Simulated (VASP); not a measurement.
**Potential calculation, with input and output: Pd**

Pd (Fm-3m, 1 atom in the cell), computed with Kohn-Sham DFT of a periodic cell, PBE, VASP PAW PBE potentials, recommended, no spin polarisation (VASP 6.6.1).

The structure was built on a prototype by a generator; it need not be a known phase.

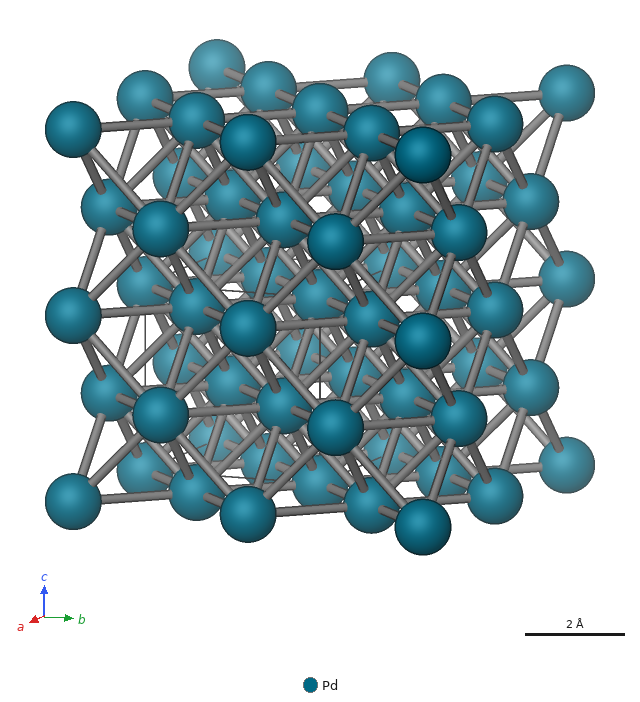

**Figure 1.** The input geometry (ball-and-stick view of the cell 4 times as large as that of the calculation, set on its symmetry axes, repeated 2 × 2 × 2, seen slightly off an axis). Near neighbours in the crystal (not all of them lie inside the picture): Pd has 12 Pd at 2.73 Å.

**INCAR**
```
PREC = Accurate
ENCUT = 230
EDIFF = 1E-6
ISMEAR = 1
SIGMA = 0.1
LREAL = F
LASPH = T
NELM = 80
ALGO = Normal
ISIF = 2
LWAVE = F
LCHARG = T
GGA = PE
LVHAR = T
```

**KPOINTS**
```
Automatic mesh
0
Gamma
  18 18 18
```

**POSCAR**
```
Pd                                      
1.0
    0.0000000000      1.9283015966      1.9283015966
    1.9283015966     -0.0000000000      1.9283015966
    1.9283015966      1.9283015966      0.0000000000
  Pd            
     1
Direct
     0.0000000000000000    0.0000000000000000    0.0000000000000000
```

Machine: 1 thread of Intel Xeon @ 2.50GHz (Skylake/Cascade Lake), 64 GiB of memory available, shared host.

Launch command:
```bash
mpirun -np 1 vasp_std > vasp.out
```

**OSZICAR**
```
N       E                     dE             d eps       ncg     rms          rms(c)
DAV:   1     0.116556316744E+02    0.11656E+02   -0.33138E+03  4159   0.506E+02
DAV:   2    -0.534854628341E+01   -0.17004E+02   -0.16258E+02  3723   0.114E+02
DAV:   3    -0.545452657488E+01   -0.10598E+00   -0.10524E+00  4133   0.921E+00
DAV:   4    -0.545486688417E+01   -0.34031E-03   -0.34030E-03  3915   0.491E-01
DAV:   5    -0.545486968425E+01   -0.28001E-05   -0.28009E-05  4178   0.385E-02    0.818E+00
DAV:   6    -0.516283634371E+01    0.29203E+00   -0.12168E+00  3584   0.100E+01    0.362E+00
DAV:   7    -0.514881321689E+01    0.14023E-01   -0.20365E-02  3998   0.115E+00    0.178E+00
DAV:   8    -0.514497112496E+01    0.38421E-02   -0.12396E-03  3869   0.322E-01    0.102E-01
DAV:   9    -0.514495816228E+01    0.12963E-04   -0.66744E-06  3848   0.269E-02    0.148E-02
DAV:  10    -0.514496133368E+01   -0.31714E-05   -0.87647E-07  3855   0.689E-03    0.415E-03
DAV:  11    -0.514496100352E+01    0.33017E-06   -0.10834E-08  1855   0.885E-04
   1 F= -.51449610E+01 E0= -.51446194E+01  d E =-.102488E-02
```

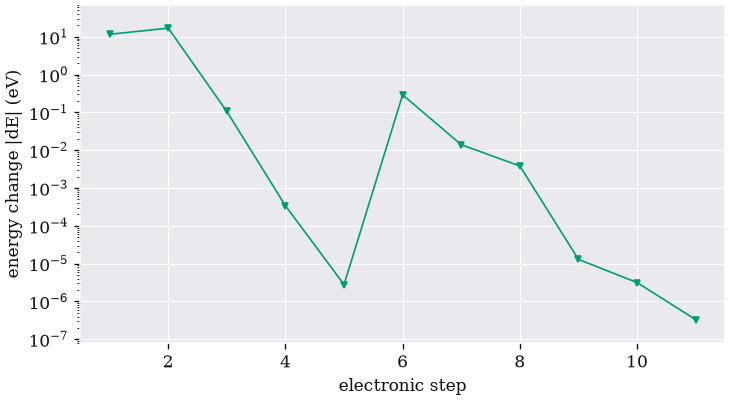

**Figure 2.** Convergence of the self-consistent field: energy change |dE| against the electronic step. It takes 11 electronic steps. The density is held fixed in the first few steps, and dE rises again when its update begins.

**Parts of OUTCAR**
```
PREC = Accurate
   ENCUT = 230
   EDIFF = 1E-6
   ISMEAR = 1
   LREAL = F
   LASPH = T
   NELM = 80
   ISIF = 2
   GGA = PE

 ion  position               nearest neighbor table
   1  0.000  0.000  0.000-

  LATTYP: Found a face centered cubic cell.
 ALAT       =     3.8566031932

  Lattice vectors:

 A1 = (   0.0000000000,   1.9283015966,   1.9283015966)
 A2 = (   1.9283015966,   0.0000000000,   1.9283015966)
 A3 = (   1.9283015966,   1.9283015966,   0.0000000000)

Analysis of symmetry for initial positions (statically):
=====================================================================
 Subroutine PRICEL returns:
 Original cell was already a primitive cell.

 Routine SETGRP: Setting up the symmetry group for a
 face centered cubic supercell.

 Subroutine GETGRP returns: Found 48 space group operations
 (whereof 48 operations were pure point group operations)
 out of a pool of 48 trial point group operations.

The static configuration has the point symmetry O_h .

Analysis of symmetry for dynamics (positions and initial velocities):
=====================================================================
 Subroutine PRICEL returns:
 Original cell was already a primitive cell.

 Routine SETGRP: Setting up the symmetry group for a
 face centered cubic supercell.

 Subroutine GETGRP returns: Found 48 space group operations
 (whereof 48 operations were pure point group operations)
 out of a pool of 48 trial point group operations.

The dynamic configuration has the point symmetry O_h .

 Subroutine INISYM returns: Found 48 space group operations
 (whereof 48 operations are pure point group operations),
 and found     1 'primitive' translations

----------------------------------------------------------------------------------------

                                     Primitive cell

  volume of cell :      14.3402

  direct lattice vectors                    reciprocal lattice vectors
     0.000000000  1.928301597  1.928301597    -0.259295538  0.259295538  0.259295538
     1.928301597  0.000000000  1.928301597     0.259295538 -0.259295538  0.259295538
     1.928301597  1.928301597  0.000000000     0.259295538  0.259295538 -0.259295538

  length of vectors
     2.727030270  2.727030270  2.727030270     0.449113046  0.449113046  0.449113046

  position of ions in fractional coordinates (direct lattice)
     0.000000000  0.000000000  0.000000000

  ion indices of the primitive-cell ions
   primitive index   ion index
                 1           1

----------------------------------------------------------------------------------------

 KPOINTS: Automatic mesh

Automatic generation of k-mesh.
 Grid dimensions read from file:
 generate k-points for:   18   18   18

 Generating k-lattice:

  Cartesian coordinates                     Fractional coordinates (reciprocal lattice)
    -0.014405308  0.014405308  0.014405308     0.055555556  0.000000000  0.000000000
     0.014405308 -0.014405308  0.014405308     0.000000000  0.055555556  0.000000000
     0.014405308  0.014405308 -0.014405308     0.000000000  0.000000000  0.055555556

  Length of vectors
     0.024950725  0.024950725  0.024950725

  Shift w.r.t. Gamma in fractional coordinates (k-lattice)
     0.000000000  0.000000000  0.000000000

 Subroutine IBZKPT returns following result:
 ===========================================

 Found    195 irreducible k-points:

 Following reciprocal coordinates:
            Coordinates               Weight
  0.000000  0.000000  0.000000      1.000000
  0.055556  0.000000  0.000000      8.000000
  0.111111  0.000000  0.000000      8.000000
  0.166667  0.000000  0.000000      8.000000
  0.222222  0.000000  0.000000      8.000000
  0.277778  0.000000  0.000000      8.000000
  0.333333  0.000000  0.000000      8.000000
  0.388889  0.000000  0.000000      8.000000
  0.444444  0.000000  0.000000      8.000000
  0.500000  0.000000  0.000000      4.000000
  0.055556  0.055556  0.000000      6.000000
  0.111111  0.055556  0.000000     24.000000
  0.166667  0.055556  0.000000     24.000000
  0.222222  0.055556  0.000000     24.000000
  0.277778  0.055556  0.000000     24.000000
  0.333333  0.055556  0.000000     24.000000
  0.388889  0.055556  0.000000     24.000000
  0.444444  0.055556  0.000000     24.000000
  0.500000  0.055556  0.000000     24.000000
 -0.444444  0.055556  0.000000     24.000000
 -0.388889  0.055556  0.000000     24.000000
 -0.333333  0.055556  0.000000     24.000000
 -0.277778  0.055556  0.000000     24.000000
 -0.222222  0.055556  0.000000     24.000000
 [... further k-points ...]
   k-points           NKPTS =    195   k-points in BZ     NKDIM =    195   number of bands    NBANDS=      9
   number of dos      NEDOS =    301   number of ions     NIONS =      1
   total plane-waves  NPLWV =   2744
   dimension x,y,z NGX =    14 NGY =   14 NGZ =   14
   dimension x,y,z NGXF=    28 NGYF=   28 NGZF=   28
   ions per type =               1
   NGX,Y,Z   is equivalent  to a cutoff of   8.53,  8.53,  8.53 a.u.
   NGXF,Y,Z  is equivalent  to a cutoff of  17.07, 17.07, 17.07 a.u.
 SYSTEM =  unknown system
   PREC   = accura    normal or accurate (medium, high low for compatibility)
   ISTART =      0    job   : 0-new  1-cont  2-samecut
   ICHARG =      2    charge: 1-file 2-atom 10-const
   ISPIN  =      1    spin polarized calculation?
   LNONCOLLINEAR =      F non collinear calculations
   LSORBIT =      F    spin-orbit coupling
   LASPH  =      T    aspherical Exc in radial PAW
   ENCUT  =  230.0 eV  16.90 Ry    4.11 a.u.   3.37  3.37  3.37*2*pi/ulx,y,z
   NELM   =     80;   NELMIN=  2; NELMDL= -5     # of ELM steps
   EDIFF  = 0.1E-05   stopping-criterion for ELM
   LREAL  =      F    real-space projection
   EDIFFG = 0.1E-04   stopping-criterion for IOM
   NSW    =      0    number of steps for IOM
   IBRION =     -1    ionic relax: 0-MD 1-quasi-New 2-CG
   NFREE  =      0    steps in history (QN), initial steepest desc. (CG)
   ISIF   =      2    stress and relaxation
   ISYM   =      2    0-nonsym 1-usesym 2-fastsym
   POTIM  = 0.5000    time-step for ionic-motion
   TEBEG  =    0.0;   TEEND  =   0.0 temperature during run
   PSTRESS=    0.0 pullay stress
   NELECT =      10.0000    total number of electrons
   NUPDOWN=      -1.0000    fix difference up-down
   EMIN   =  10.00;   EMAX   =-10.00  energy-range for DOS
   EFERMI =   0.00;   METHOD = LEGACY
   ISMEAR =     1;   SIGMA  =   0.10  broadening in eV -4-tet -1-fermi 0-gaus
   EFERMI_NEDOS =   21; number of points for ismear=-14 and -15
   IALGO  =     38    algorithm
   IMIX   =      4    mixing-type and parameters
     AMIX     =   0.40;   BMIX     =  1.00
     AMIX_MAG =   1.60;   BMIX_MAG =  1.00
  volume/ion in A,a.u.               =      14.34        96.77
  Fermi-wavevector in a.u.,A,eV,Ry     =   1.451743  2.743397 28.675081  2.107559
  Thomas-Fermi vector in A             =   2.569205
   LORBIT       =      0    0 simple, 1 ext, 2 COOP (PROOUT), +10 PAW based schemes
   GGA     = PE    functional components
   LHFCALC =     F    Hartree Fock is set to
   AEXX    =    0.0000 exact exchange contribution
   IVDW    =     0    specifies the selected vdW correction
   LEPSILON=     F    determine dielectric tensor
   LRPA    =     F    only Hartree local field effects (RPA)
 non-spin polarized calculation
 Methfessel and Paxton  Order N= 1 SIGMA  =   0.10
  energy-cutoff  :      230.00
  volume of cell :       14.34
 maximum number of plane-waves:       125
 NGX is ok and might be reduce to    14
   NGX =  7   NGY =  7   NGZ =  7

 number of electron      10.0000022 magnetization

 Free energy of the ion-electron system (eV)
  ---------------------------------------------------
  ext. energy  EPLUGINS =         0.00000000
  ---------------------------------------------------
  free energy    TOTEN  =        -5.14496100 eV

  energy without entropy =       -5.14393613  energy(sigma->0) =       -5.14461938

 E-fermi :  10.2388     XC(G=0): -13.3560

 val. band max:       10.2371910584   @ k =   0.5000   0.1111   0.0000
 cond. band min:      10.2453777469   @ k =   0.5000   0.4444   0.0000
 fundamental gap:      0.0081866886
 Fermi energy:        10.2387596139

 k-point     1 :       0.0000    0.0000    0.0000
  band No.  band energies     occupation
      1       2.9133      2.00000
      2       7.2822      2.00000
      3       7.2822      2.00000
      4       7.2822      2.00000
      5       8.9580      2.00000
      6       8.9580      2.00000
      7      27.5557      0.00000
      8      32.4755      0.00000
      9      32.4755      0.00000

 k-point     2 :       0.0556    0.0000    0.0000
  band No.  band energies     occupation
      1       3.0286      2.00000
      2       7.2422      2.00000
      3       7.3235      2.00000
      4       7.3235      2.00000
      5       8.9389      2.00000
      6       8.9389      2.00000
      7      27.6834      0.00000
      8      31.7073      0.00000
      9      32.6126      0.00000

 k-point     3 :       0.1111    0.0000    0.0000
  band No.  band energies     occupation
      1       3.3612      2.00000
      2       7.1261      2.00000
      3       7.4313      2.00000
      4       7.4313      2.00000
      5       8.8953      2.00000
      6       8.8953      2.00000
      7      27.9799      0.00000
      8      30.1516      0.00000
      9      33.0021      0.00000

 k-point     4 :       0.1667    0.0000    0.0000
  band No.  band energies     occupation
      1       3.8608      2.00000
      2       7.0314      2.00000
      3       7.5528      2.00000
      4       7.5528      2.00000
      5       8.8913      2.00000
      6       8.8913      2.00000
      7      27.7596      0.00000
      8      28.9117      0.00000
      9      33.5807      0.00000

 k-point     5 :       0.2222    0.0000    0.0000
  band No.  band energies     occupation
      1       4.4017      2.00000
      2       7.0969      2.00000
      3       7.5945      2.00000
      4       7.5945      2.00000
      5       9.0134      2.00000
      6       9.0134      2.00000
      7      26.0613      0.00000
      8      28.7825      0.00000
      9      34.1942      0.00000

 [... the levels of 18 k-points are left out ...]

 k-point    24 :      -0.2222    0.0556    0.0000
  band No.  band energies     occupation
      1       4.6495      2.00000
      2       7.0562      2.00000
      3       7.6159      2.00000
      4       7.6558      2.00000
      5       8.8427      2.00000
      6       9.3939      2.00000
      7      25.4707      0.00000
      8      28.6818      0.00000
      9      32.8706      0.00000

 [... further k-points ...]

------------------------ aborting loop because EDIFF is reached ----------------------------------------

  FORCE on cell =-STRESS in cart. coord.  units (eV):
  Direction    XX          YY          ZZ          XY          YZ          ZX
  --------------------------------------------------------------------------------------
  -------------------------------------------------------------------------------------
  Total       -0.1992379     -0.1992379     -0.1992379      0.0000000      0.0000000     -0.0000000
  in kB      -22.2601266    -22.2601266    -22.2601266      0.0000000      0.0000000     -0.0000000
  external PRESSURE =     -22.2601266 kB  Pullay stress =       0.0000000 kB

 VOLUME and BASIS-vectors are now :
 -----------------------------------------------------------------------------
  energy-cutoff  :      230.00
  volume of cell :       14.34
      direct lattice vectors                 reciprocal lattice vectors
     0.000000000  1.928301597  1.928301597    -0.259295538  0.259295538  0.259295538
     1.928301597  0.000000000  1.928301597     0.259295538 -0.259295538  0.259295538
     1.928301597  1.928301597  0.000000000     0.259295538  0.259295538 -0.259295538

 POSITION                                       TOTAL-FORCE (eV/Angst)
 -----------------------------------------------------------------------------------
      0.00000      0.00000      0.00000         0.000000      0.000000      0.000000
 -----------------------------------------------------------------------------------
    total drift:                               -0.000000     -0.000000     -0.000000

  FREE ENERGIE OF THE ION-ELECTRON SYSTEM (eV)
  ---------------------------------------------------
  free  energy   TOTEN  =        -5.1449610035 eV

  energy  without entropy=       -5.1439361254  energy(sigma->0) =       -5.14461938
```

**CONTCAR**
```
Pd
   1.00000000000000
     0.0000000000000000    1.9283015965999999    1.9283015965999999
     1.9283015965999999    0.0000000000000000    1.9283015965999999
     1.9283015965999999    1.9283015965999999    0.0000000000000000
  Pd
     1
Direct
     0.0000000000000000    0.0000000000000000    0.0000000000000000

  0.00000000E+00  0.00000000E+00  0.00000000E+00
```

**Results in brief**

| quantity | value |
| --- | --- |
| outcome | converged |
| space group (tolerance 0.01 Å) | Fm-3m (225) |
| electrons treated | 10 |
| free energy | −5.1450 eV |
| Fermi energy | 10.239 eV |
| gap on the k-point mesh | none (metallic) |
| pressure | −2.23 GPa |
| largest force (length of the vector) | under 0.001 eV/Å |
| wall time | 5.5 s |
| peak memory | 0.11 GiB |

A closer look at the VASP input:

A setting needs another look in the VASP run above. ENCUT = 230 eV lies below the default cutoff (ENMAX) of the Pd potential. An incomplete basis shows most in the stress, where it acts as a false pressure (Pulay stress), and so also in a relaxed cell. The usual choice for stresses is about 1.3 times the largest ENMAX.

So the calculation was run again with this line in the INCAR, all else as before:

```
ENCUT = 330
```

|  | first run | second run |
| --- | --- | --- |
| pressure (GPa) | -2.23 | 11.92 |

With the change the pressure rises by 14.15 GPa. As far as this setting goes, the second run's values are the better ones. The other settings and the input cell are as before, and weren't tested.

Both runs used VASP 6.6.1, the later one in a build with local bug fixes that don't change this comparison. The second took 6.3 s on one core of an Intel Xeon Platinum 8259CL, on a shared host.
